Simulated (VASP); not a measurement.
# Gap, carriers and strain in ZnO, part 10 of 10

Aim: the gap of ZnO, the masses at its band edges and their response to strain. The start is a cell from a database of measured crystal structures.

VASP 6.6.1, plane waves and PAW; the level of theory is named at each step.

So far. Step 24 (Bands of the strained cell): The run ends at a pressure of 5.25 GPa, with forces up to 4.9e-4 eV/Å.

## (26) Orbitals for bands with HSE06

This step: PBE; plane waves and PAW (Zn, O) (VASP 6.6.1).

The hybrid starts from PBE orbitals, which saves many expensive cycles.

File INCAR:

```
SYSTEM = ZnO
PREC = Accurate
ENCUT = 520
EDIFF = 1E-05
NELM = 100
ISMEAR = 0
SIGMA = 0.02
LREAL = .FALSE.
ALGO = Normal
GGA = PE
NBANDS = 24
LORBIT = 11
LWAVE = .TRUE.
LCHARG = .FALSE.
KPAR = 4
```

File POSCAR:

```
ZnO
1.0
    3.2493080000      0.0000000000      0.0000000000
   -1.6246540000      2.8139830000      0.0000000000
    0.0000000000      0.0000000000      5.2057090000
Zn O
2 2
Direct
    0.3333330000      0.6666670000      0.4989739082
    0.6666670000      0.3333330000      0.9989739082
    0.6666670000      0.3333330000      0.3800360918
    0.3333330000      0.6666670000      0.8800360918
```

File KPOINTS:

```
Automatic mesh
0
Gamma
6 6 4
0 0 0
```

Potentials, in the order of the species: Zn and O (PBE family, release 64).

Command:

```sh
> mpirun -np 4 vasp_std
```

The log of the run:

```text
[... set-up lines as in an earlier step ...]
 entering main loop
       N       E                     dE             d eps       ncg     rms          rms(c)
DAV:   1     0.282362145121E+03    0.28236E+03   -0.18787E+04  1024   0.220E+03
DAV:   2     0.520711543458E+01   -0.27716E+03   -0.26338E+03  1104   0.421E+02
DAV:   3    -0.206765488777E+02   -0.25884E+02   -0.25704E+02  1152   0.137E+02
DAV:   4    -0.210619799425E+02   -0.38543E+00   -0.38519E+00  1144   0.174E+01
DAV:   5    -0.210644093753E+02   -0.24294E-02   -0.24294E-02  1184   0.130E+00    0.147E+01
DAV:   6    -0.176732413242E+02    0.33912E+01   -0.90690E+00  1736   0.666E+01    0.908E+00
DAV:   7    -0.178497903353E+02   -0.17655E+00   -0.26807E+00  1056   0.180E+01    0.536E+00
DAV:   8    -0.178633413741E+02   -0.13551E-01   -0.59077E-01  1520   0.771E+00    0.163E+00
DAV:   9    -0.178134830793E+02    0.49858E-01   -0.12084E-01  1528   0.652E+00    0.303E-01
DAV:  10    -0.178164117642E+02   -0.29287E-02   -0.42424E-02  1024   0.143E+00    0.143E-01
DAV:  11    -0.178164112605E+02    0.50368E-06   -0.96067E-04  1312   0.343E-01    0.295E-02
DAV:  12    -0.178164649627E+02   -0.53702E-04   -0.78957E-05  1184   0.109E-01    0.301E-02
DAV:  13    -0.178164605650E+02    0.43976E-05   -0.17111E-05   744   0.916E-02
   1 F= -.17816461E+02 E0= -.17816461E+02  d E =-.112154E-27
 writing wavefunctions
```

Run time: 5.4 s. Hardware: 4 MPI ranks of Intel Xeon Platinum 8259CL at 2.50GHz (Skylake/Cascade Lake), shared host; peak memory 0.64 GiB.

From OUTCAR (step 26):

```text
   k-points           NKPTS =     21   k-points in BZ     NKDIM =     21   number of bands    NBANDS=     24

   NELECT =      36.0000    total number of electrons

 E-fermi :   1.3579

 k-point     1 :       0.0000    0.0000    0.0000
  band No.  band energies     occupation
    ...
     14       0.4145      2.00000
     15       0.4145      2.00000
     16       1.1224      2.00000
     17       1.2087      2.00000
     18       1.2087      2.00000
     19       1.9937      0.00000
     20       6.4003      0.00000
     21       9.4570      0.00000
     22      14.0459      0.00000
     23      14.0459      0.00000
    ...

  Total        1.5998534      1.5998531      1.7957985      0.0000000      0.0000000      0.0000000
  in kB       53.8515897     53.8515793     60.4471658      0.0000000      0.0000000      0.0000000
  external PRESSURE =      56.0501116 kB  Pullay stress =       0.0000000 kB

 POSITION                                       TOTAL-FORCE (eV/Angst)
 -----------------------------------------------------------------------------------
     -0.00000      1.87599      2.59751         0.000000     -0.000000      0.000397
      1.62466      0.93799      5.20037        -0.000000      0.000000      0.000397
      1.62466      0.93799      1.97836         0.000000     -0.000000     -0.000397
     -0.00000      1.87599      4.58121        -0.000000      0.000000     -0.000397
 -----------------------------------------------------------------------------------
    total drift:                                0.000413     -0.000238     -0.001949

  FREE ENERGIE OF THE ION-ELECTRON SYSTEM (eV)
  ---------------------------------------------------
  free  energy   TOTEN  =       -17.8164605650 eV

  energy  without entropy=      -17.8164605650  energy(sigma->0) =      -17.81646057

[... 7 parts as in an earlier step ...]

[... 9 further parts left out ...]
```

A gap read on the k-mesh alone can miss the band edges.

This step gave:

```yaml
scf_cycles: 13
bands: 24
irreducible_k_points: 21
free_energy_toten: -17.82 eV
fermi_energy: 1.358 eV
pressure: 5.605 GPa
gap_on_the_k_mesh: 0.7850 eV
least_direct_gap_on_the_k_mesh: 0.7850 eV
```

At this level the gap is 0.78 eV on the k-mesh of the self-consistent run, which can miss the band edges.

## (27) Bands with HSE06

This step: HSE06; plane waves and PAW (Zn, O) (VASP 6.6.1).

A quarter of screened exact exchange corrects much of the semilocal gap error; its cost forces a coarser mesh.

File INCAR:

```
SYSTEM = ZnO
PREC = Accurate
ENCUT = 520
EDIFF = 1E-06
NELM = 100
ISMEAR = 0
SIGMA = 0.02
LREAL = .FALSE.
ALGO = Normal
LHFCALC = .TRUE.
AEXX = 0.25
GGA = PE
HFSCREEN = 0.2
LASPH = .TRUE.
NBANDS = 24
PRECFOCK = Fast
LORBIT = 11
LWAVE = .FALSE.
LCHARG = .FALSE.
KPAR = 4
ISIF = 2
```

POSCAR is that of step 26.

KPOINTS is that of step 26.

File KPOINTS_OPT:

```
Line mode
8
Line-mode
Reciprocal
  0.00000000   0.00000000   0.00000000 GAMMA
  0.50000000   0.00000000   0.00000000 M

  0.50000000   0.00000000   0.00000000 M
  0.33333333   0.33333333   0.00000000 K

  0.33333333   0.33333333   0.00000000 K
  0.00000000   0.00000000   0.00000000 GAMMA

  0.00000000   0.00000000   0.00000000 GAMMA
  0.00000000   0.00000000   0.50000000 A

  0.00000000   0.00000000   0.50000000 A
  0.50000000   0.00000000   0.50000000 L

  0.50000000   0.00000000   0.50000000 L
  0.33333333   0.33333333   0.50000000 H

  0.33333333   0.33333333   0.50000000 H
  0.00000000   0.00000000   0.50000000 A

  0.50000000   0.00000000   0.50000000 L
  0.50000000   0.00000000   0.00000000 M

  0.33333333   0.33333333   0.00000000 K
  0.33333333   0.33333333   0.50000000 H
```

The run starts from files that an earlier step left in the folder.

Command:

```sh
> mpirun -np 4 vasp_std
```

The log of the run:

```text
[banner, memory and clock lines left out]
running    4 mpi-ranks, on    1 nodes
 distrk:  each k-point on    1 cores,    4 groups
 distr:  one band on    1 cores,    1 groups

 POSCAR found type information on POSCAR ZnO
 POSCAR found :  2 types and       4 ions
 LDA part: xc-table for (Slater+PW92), standard interpolation
 found WAVECAR, reading the header
 POSCAR, INCAR and KPOINTS ok, starting setup
 FFT: planning ... GRIDC
 FFT: planning ... GRID_SOFT
 FFT: planning ... GRID
 reading WAVECAR
 the WAVECAR file was read successfully
 initial charge from wavefunction
 entering main loop
       N       E                     dE             d eps       ncg     rms          rms(c)
DAV:   1    -0.227763163653E+02   -0.22776E+02   -0.12275E+00  1232   0.390E+01    0.246E+00
DAV:   2    -0.227561125861E+02    0.20204E-01   -0.55449E-01  1224   0.129E+01    0.839E-01
DAV:   3    -0.227566267550E+02   -0.51417E-03   -0.47008E-02  1352   0.372E+00    0.447E-01
DAV:   4    -0.227566326619E+02   -0.59068E-05   -0.51651E-03  1096   0.535E-01    0.246E-01
DAV:   5    -0.227563660028E+02    0.26666E-03   -0.23273E-04  1456   0.249E-01    0.142E-01
DAV:   6    -0.227562761246E+02    0.89878E-04   -0.58758E-05  1544   0.124E-01    0.842E-02
DAV:   7    -0.227562495013E+02    0.26623E-04   -0.22038E-05  1232   0.468E-02    0.506E-02
DAV:   8    -0.227562413428E+02    0.81585E-05   -0.61749E-06  1072   0.267E-02    0.300E-02
DAV:   9    -0.227562385664E+02    0.27764E-05   -0.15648E-06   728   0.128E-02    0.178E-02
DAV:  10    -0.227562376030E+02    0.96344E-06   -0.89547E-07   704   0.941E-03
   1 F= -.22756238E+02 E0= -.22756238E+02  d E =-.144177E-40
 Start KPOINTS_OPT (optional k-point list driver)
k-point batch [1-21\72]
       N       E                     dE             ncg
DAV:   1     0.248094577099E+04   -0.20334E+05     1008
DAV:   2    -0.401350136353E+04   -0.64944E+04     1088
DAV:   3    -0.469179915014E+04   -0.67830E+03     1176
DAV:   4    -0.471095340526E+04   -0.19154E+02     1176
DAV:   5    -0.471113621531E+04   -0.18281E+00     1264
DAV:   6    -0.471113779920E+04   -0.15839E-02     1208
DAV:   7    -0.471113781615E+04   -0.16943E-04     1152
DAV:   8    -0.471113781641E+04   -0.25992E-06      832
[...]
k-point batch [64-72\72]
       N       E                     dE             ncg
DAV:   1     0.138525868631E+05   -0.12390E+05      432
DAV:   2     0.111531395293E+05   -0.26994E+04      440
DAV:   3     0.108732533926E+05   -0.27989E+03      552
DAV:   4     0.108649709024E+05   -0.82825E+01      472
DAV:   5     0.108648999970E+05   -0.70905E-01      512
DAV:   6     0.108648994148E+05   -0.58216E-03      504
DAV:   7     0.108648994095E+05   -0.53538E-05      432
DAV:   8     0.108648994094E+05   -0.86598E-07      336
```

Elapsed: 51 min, on 4 MPI ranks; peak memory 1.4 GiB; 3.4 h of CPU time.

OUTCAR, selected parts (step 27):

```text
   k-points           NKPTS =     21   k-points in BZ     NKDIM =    144   number of bands    NBANDS=     24

   NELECT =      36.0000    total number of electrons

  exchange ACFDT corr.  =         0.00000000  see jH, gK, PRB 81, 115126

 E-fermi :   0.1150

 k-point     1 :       0.0000    0.0000    0.0000
  band No.  band energies     occupation
    ...
     14      -0.9227      2.00000
     15      -0.9227      2.00000
     16      -0.1408      2.00000
     17      -0.0697      2.00000
     18      -0.0697      2.00000
     19       2.4279      0.00000
     20       7.1347      0.00000
     21      10.2819      0.00000
     22      14.9226      0.00000
     23      14.9227      0.00000
    ...

  Total        0.4511285      0.4511284      0.5694240      0.0000000      0.0000000      0.0000000
  in kB       15.1851330     15.1851301     19.1669991      0.0000000      0.0000000      0.0000000
  external PRESSURE =      16.5124207 kB  Pullay stress =       0.0000000 kB

 POSITION                                       TOTAL-FORCE (eV/Angst)
 -----------------------------------------------------------------------------------
     -0.00000      1.87599      2.59751        -0.000000     -0.000000     -0.007035
      1.62466      0.93799      5.20037        -0.000000      0.000000     -0.007035
      1.62466      0.93799      1.97836        -0.000000      0.000000      0.007035
     -0.00000      1.87599      4.58121         0.000000     -0.000000      0.007035
 -----------------------------------------------------------------------------------
    total drift:                               -0.000441      0.000731     -0.003753

  FREE ENERGIE OF THE ION-ELECTRON SYSTEM (eV)
  ---------------------------------------------------
  free  energy   TOTEN  =       -22.7562376030 eV

  energy  without entropy=      -22.7562376030  energy(sigma->0) =      -22.75623760

[... 8 parts as in an earlier step ...]

[... 8 further parts left out ...]
```

The PAW data sets were made with PBE, which is usual practice but a small mismatch for other functionals.

This step gave:

* SCF cycles: 10
* free energy (TOTEN): -22.76 eV
* Fermi energy: 0.115 eV
* pressure: 1.651 GPa
* least gap on mesh and path: 2.497 eV
* least direct gap on mesh and path: 2.498 eV

The electronic bands at the labelled points (eV, zero at the valence-band top; v1 is the highest filled band, c1 the lowest empty one):

```tsv
point	v4	v3	v2	v1	c1	c2	c3
Γ	-0.85	-0.07	0.00	0.00	2.50	7.20	10.35
M	-3.05	-2.40	-1.39	-0.89	7.80	8.69	9.45
K	-3.91	-2.09	-2.09	-1.88	9.45	9.92	9.92
Γ	-0.85	-0.07	0.00	0.00	2.50	7.20	10.35
A	-0.42	-0.42	-0.42	-0.42	5.26	5.26	12.22
L	-1.62	-1.62	-1.44	-1.44	7.55	7.55	10.71
H	-2.96	-2.96	-1.28	-1.28	9.89	9.89	10.05
A	-0.42	-0.42	-0.42	-0.42	5.26	5.26	12.22
jump to L	-1.62	-1.62	-1.44	-1.44	7.55	7.55	10.71
M	-3.05	-2.40	-1.39	-0.89	7.80	8.69	9.45
jump to K	-3.91	-2.09	-2.09	-1.88	9.45	9.92	9.92
H	-2.96	-2.96	-1.28	-1.28	9.89	9.89	10.05
```

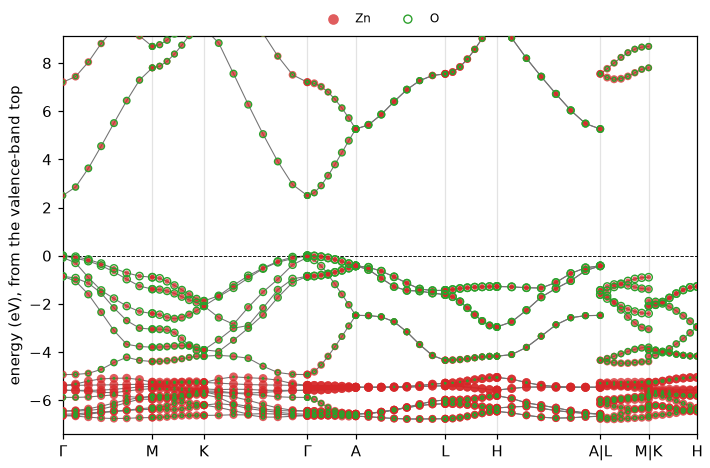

Electronic bands along the path; dots are coloured as in the legend, and their area grows with the weight.

## (28) What came out

```yaml
gap_pbe: 0.787 eV
gap_with_spin_orbit_coupling: 0.770 eV
gap_hse06_without_spin_orbit_coupling: 2.50 eV
electron_masses_over_edge_bands_and_x_y_z_with_spin_orbit_coupling: 0.15 to 0.15 electron masses
hole_masses_over_edge_bands_and_x_y_z_with_spin_orbit_coupling: 0.23 to 2.9 electron masses
mean_electronic_dielectric_constant: 5.18
```

In words: In this P6_3mc structure, which need not be the stable phase, the PBE gap is 0.79 eV and direct. Spin-orbit coupling changes the gap by -0.02 eV. HSE06, on a coarser mesh, gives 2.50 eV, 1.71 eV more. The two step lengths give masses within 68 % of each other, so some bands are far from parabolic or cross near the edge, and a single mass describes them poorly. The strain series leaves spin-orbit coupling out, which changes how the degenerate top splits under uniaxial strain, so those slopes would differ with it. Stretching all axes by 0.5 % moves the gap by -22 meV. Where a small direct gap sets a mass, a semilocal functional that makes the gap too small makes the mass too light; phonons, excitons and temperature are left out.

Computed beside measured:

| quantity | measured | PBE | PBE, spin-orbit coupling | HSE06 |
| --- | --- | --- | --- | --- |
| band gap (direct gap) (eV) | 3.4 | 0.79 (-2.61 eV) | 0.77 (-2.63 eV) | 2.50 (-0.90 eV) |

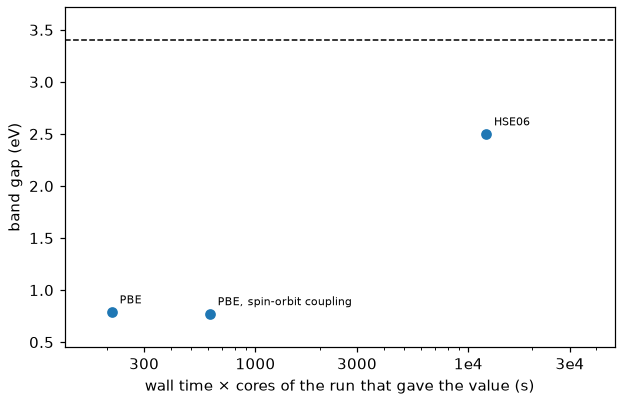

The band gap by level, against the cost of each run; the dashed line is the measured value.

Measured values from arxiv:0805.4641 (2008).

Verdict: For the band gap, of the levels listed nearest comes HSE06 (-0.90 eV, a clear miss) and farthest PBE, spin-orbit coupling (-2.63 eV, a clear miss). Zero-point and thermal motion shift the measured gap.

## Rerun: too coarse a k mesh for the dielectric tensor

This part doesn't show the input or log of the run discussed here.

The dielectric tensor of the phonon run of ZnO at PBE comes from a 14×14×8 mesh. It converges far more slowly with the k mesh than the energy does, because the transitions with the least energy weigh most and often lie in a small part of the zone. VASP doesn't warn of that, so only denser meshes can show it.

The rerun has a denser mesh (without the modes, to save time). Changes to INCAR:

```diff
-KPAR = 4
+KPAR = 1
-IBRION = 8
```

KPOINTS:

```
Automatic mesh
0
Gamma
28 28 16
0 0 0
```

VASP rounds the bands to 32 for these ranks. The runs of the test:

| run | k mesh | ε∞ xx | ε∞ zz | wall time |
| --- | --- | --- | --- | --- |
| first run | 14×14×8 | 5.181 | 5.178 | 17 min |
| the same again | 14×14×8 | 5.181 | 5.178 | 13 min |
| test | 21×21×12 | 5.069 | 5.098 | 6 min |
| rerun | 28×28×16 | 5.057 | 5.090 | 21 min |

The last step of the series changes these results by at most 0.013 in ε∞, which is about how well the rerun is converged in this setting. The first run was on 4 MPI ranks of Intel Xeon Platinum 8259CL at 2.50GHz (Skylake/Cascade Lake), shared host. The new runs used another build of VASP 6.6.1, on 16 MPI ranks of AMD EPYC (Zen 4) in a virtual machine, shared host.

ε∞ xx goes from 5.181 to 5.057 (-2.4 %). These values supersede the first ones. Other numbers and conclusions above still rest on the first settings, and may be off too.

[Lines on the potential files, build, host, timing and source positions are cut from VASP's logs without a mark.]

[Logs are printed without paths, hosts, clocks, repeated set-up lines and the standing remarks that a program may print on its own settings, such as how far it seeks lower states.]

[Hosts, paths, dates, database ids (printed as entryN), source tags and the programs' standing remarks are cut or masked in the printed files.]

[In band tables of VASP the shares of atoms and orbitals are scaled to a sum of 1 inside the atoms' spheres.]
